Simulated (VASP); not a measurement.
System: diamond-type Si, space group Fd-3m (No. 227), 2 atoms in the primitive cell; cubic a = 5.427 Å. Starting point: PBEsol, VASP PAW PBE potentials, release 64 (Si_GW), no spin polarisation, no spin-orbit coupling, 4×4×4 k mesh, 450 eV cutoff, Gaussian smearing of 0.01 eV (VASP). Many-body step: G0W0 with cutoff of the response function 80 eV, empty bands 44, GW iterations 1 and frequency points 50.

In PBEsol the smallest gap over these k points is 0.56 eV, with direct gaps of 2.50 eV at Γ, 2.67 eV at L and 3.46 eV at X.

Question: What does G0W0 give?

Answer: Over the k points that were corrected, the smallest gap goes from 0.56 eV in PBEsol (Γ to X) to 1.00 eV in G0W0 (Γ to X), a change of +0.44 eV (+77 %). Counted from the valence top, the lowest empty level moves by +0.57 eV at Γ, +0.57 eV at L and +0.44 eV at X; over the 8 points that were corrected the shifts run from +0.44 to +0.57 eV: a spread of 0.13 eV on a mean of 0.52 eV, so one scissor shift describes this level only roughly. The top filled level also moves against the valence top, by −0.14 eV at W. Down to 7.8 eV under the top, the filled levels keep their depth under the top to within 0.14 eV.

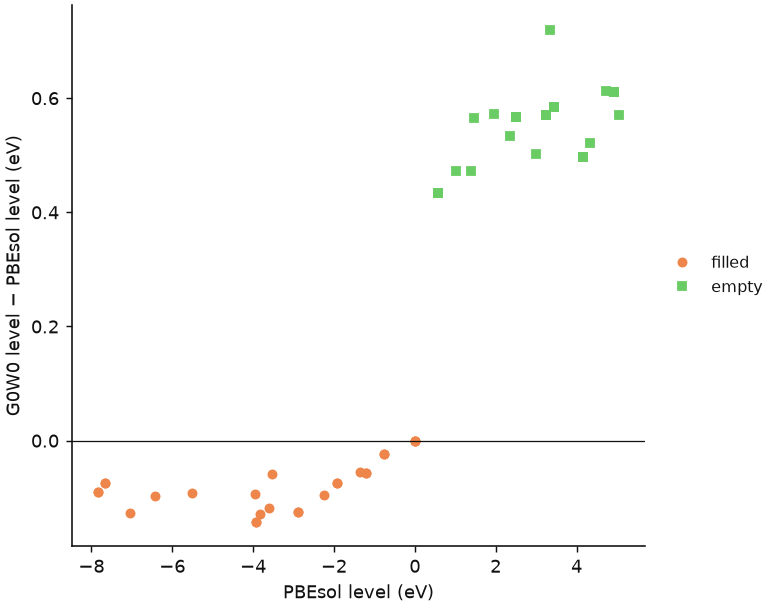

Change of each level from PBEsol to G0W0 against its PBEsol energy, both sets counted from their own valence top. Levels over 8 eV under the top or 5 eV above the conduction bottom aren't drawn.

| k point | PBEsol direct gap (eV) | G0W0 direct gap (eV) |
| --- | --- | --- |
| Γ | 2.50 | 3.07 |
| L | 2.67 | 3.29 |
| X | 3.46 | 4.01 |

The k mesh is coarse (spacing up to 0.50 Å⁻¹), so the values aren't converged. Bands, screening cutoff and mesh are small and nothing is extrapolated, so the quasiparticle values aren't converged. The PAW data sets were made with another functional.

The VASP run behind this (2 atoms in its input) took 17 s of wall time on 8 MPI ranks of Intel Xeon Platinum 8259CL (Skylake/Cascade Lake). The command was `mpirun -np 8 vasp_std > vasp.out`. The host was shared with other jobs.

A closer look at the VASP input:

There is a warning in the output of the VASP run above:

```
Automatic setting of frequency mesh for GW failed. Frequency mesh
properly not suitable for determining QP energies. Consider
increasing number of kpoints.
```

The frequency grid, with NOMEGA = 50 and OMEGAMAX left to VASP, is too coarse for a Kohn–Sham gap of 0.56 eV. The warning speaks of k-points, but it appears when OMEGAMAX/NOMEGA is more than about half the Kohn–Sham gap, and a denser frequency grid ends it on the same k mesh.

The run was repeated with these lines in the INCAR, and nothing else changed:

```
NOMEGA = 128
OMEGAMAX = 30
```

The warning no longer appears. A third run, with NOMEGA = 224, tests whether that is enough.

|  | first run | second run | third run |
| --- | --- | --- | --- |
| quasiparticle gap (eV) | 1.00 | 1.00 | 1.00 |
| least direct quasiparticle gap (eV) | 3.07 | 3.06 | 3.06 |

Here the coarse grid did no harm to the gap, which could only be known by checking. The k mesh, the bands and the response cutoff are unchanged, so this says nothing about their convergence.

All runs used VASP 6.6.1, the later ones in a build with local bug fixes that don't change this comparison. The second took 29 s on one core of an Intel Xeon 6975P-C, on a shared host.
